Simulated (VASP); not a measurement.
# WC: geometry relaxation (part 3 of 3)

Continued. System: WC (2 atoms in the cell). Method: Kohn-Sham DFT of a periodic cell, PBE, VASP PAW PBE potentials, recommended, no spin polarisation (VASP 6.6.1); cutoff 250 eV, 18×18×14 k-mesh, Gaussian smearing of 0.1 eV. The structure derives from an entry of the Crystallography Open Database.

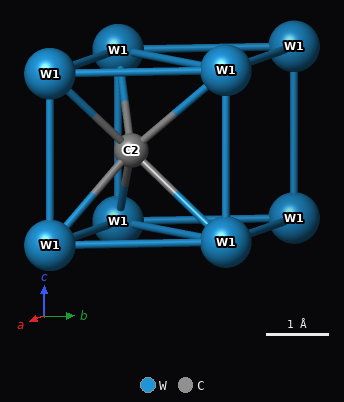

**Figure 1.** The geometry at step 6, counting from 0 (ball-and-stick view of the cell of the calculation, seen slightly off an axis; atoms are numbered from 1 in the order of the input).

Trajectory as extended XYZ, continued:
```
2
Lattice="2.8820 -0.0000 0.0000 -1.4410 2.4959 -0.0000 0.0000 0.0000 2.8184" Properties=species:S:1:pos:R:3:forces:R:3 step=5 energy=-22.46073
W     0.0000    0.0000    0.0000    0.0000   0.0000   0.0000
C     1.4410    0.8320    1.4092    0.0000   0.0000   0.0000
2
Lattice="2.8816 -0.0000 -0.0000 -1.4408 2.4956 -0.0000 0.0000 -0.0000 2.8191" Properties=species:S:1:pos:R:3:forces:R:3 step=6 energy=-22.46073
W     1.4408    2.4956    2.8191    0.0000   0.0000   0.0000
C     1.4408    0.8319    1.4096    0.0000   0.0000   0.0000
2
Lattice="2.8818 -0.0000 -0.0000 -1.4409 2.4957 -0.0000 0.0000 -0.0000 2.8187" Properties=species:S:1:pos:R:3:forces:R:3 step=7 energy=-22.46073
W     0.0000    0.0000    0.0000    0.0000   0.0000   0.0000
C     1.4409    0.8319    1.4094    0.0000   0.0000   0.0000
```

The run was set up as follows.

INCAR:
```
SYSTEM = WC
  PREC = Accurate
  ENCUT = 250
  EDIFF = 1E-7
  ISMEAR = 0
  SIGMA = 0.1
  LREAL = .False.
  LASPH = .True.
  NELM = 60
  ALGO = Fast
  ISIF = 3
  LWAVE = .False.
  LCHARG = .False.
  GGA = PE
  IBRION = 2
  NSW = 80
  EDIFFG = -0.002
```

KPOINTS:
```
Automatic mesh
0
Gamma
  18 18 14
  0 0 0
```

POSCAR:
```
WC                                      
1.0
    2.8835584203     -0.0000000000     -0.0000000000
   -1.4417792101      2.4972348491      0.0000000000
   -0.0000000000     -0.0000000000      2.8197680801
  W               C             
     1     1
Direct
     0.0000000000000000    0.0000000000000000    0.0000000000000000
     0.6666666699999979    0.3333333300000021    0.5000000000000000
```

Run as:
```bash
cat potpaw_PBE.64/W_sv/POTCAR potpaw_PBE.64/C/POTCAR > POTCAR
mpirun -np 1 vasp_std > vasp.out
```

Summary:

- outcome: converged
- space group (tolerance 0.01 Å): P-6m2 (187)
- electrons treated: 18
- free energy: −22.4607 eV
- Fermi energy: 11.462 eV
- gap on the k-point mesh: none (metallic)
- pressure: −0.02 GPa
- final volume: 20.27 Å³
- largest force (length of the vector) at the end: under 0.001 eV/Å
- final cell: a = 2.882 Å, b = 2.882 Å, c = 2.819 Å, α = 90.00°, β = 90.00°, γ = 120.00°
- hardware: 1 thread of Intel Xeon (Sapphire Rapids), 64 GiB of memory available, shared host
- wall time: 49 s
- peak memory: 0.15 GiB

Remarks:

Spin–orbit coupling is left out, which matters for W.

Refining the calculation:

There is a fault in the input of the VASP run above. ENCUT = 250 eV lies below the default cutoff (ENMAX) of the C potential. An incomplete basis shows most in the stress, where it acts as a false pressure (Pulay stress), and so also in a relaxed cell. The usual choice for stresses is about 1.3 times the largest ENMAX.

So the calculation was run again with this line in the INCAR, all else as before:

```
ENCUT = 520
```

|  | first run | second run |
| --- | --- | --- |
| relaxed volume per atom (Å³) | 10.14 | 10.55 |
| relaxed length of the first cell vector (Å) | 2.882 | 2.924 |
| relaxed length of the third cell vector (Å) | 2.819 | 2.850 |

With the change the relaxed volume per atom grows by 0.41 Å³ (4.0 %). As far as this setting goes, the second run's values are the better ones. The other settings and the input cell are as before, and weren't tested.

Both runs used VASP 6.6.1, the later one in a build with local bug fixes that don't change this comparison. The second took 6.2 min on one core of an Intel Xeon Platinum 8375C, on a shared host.
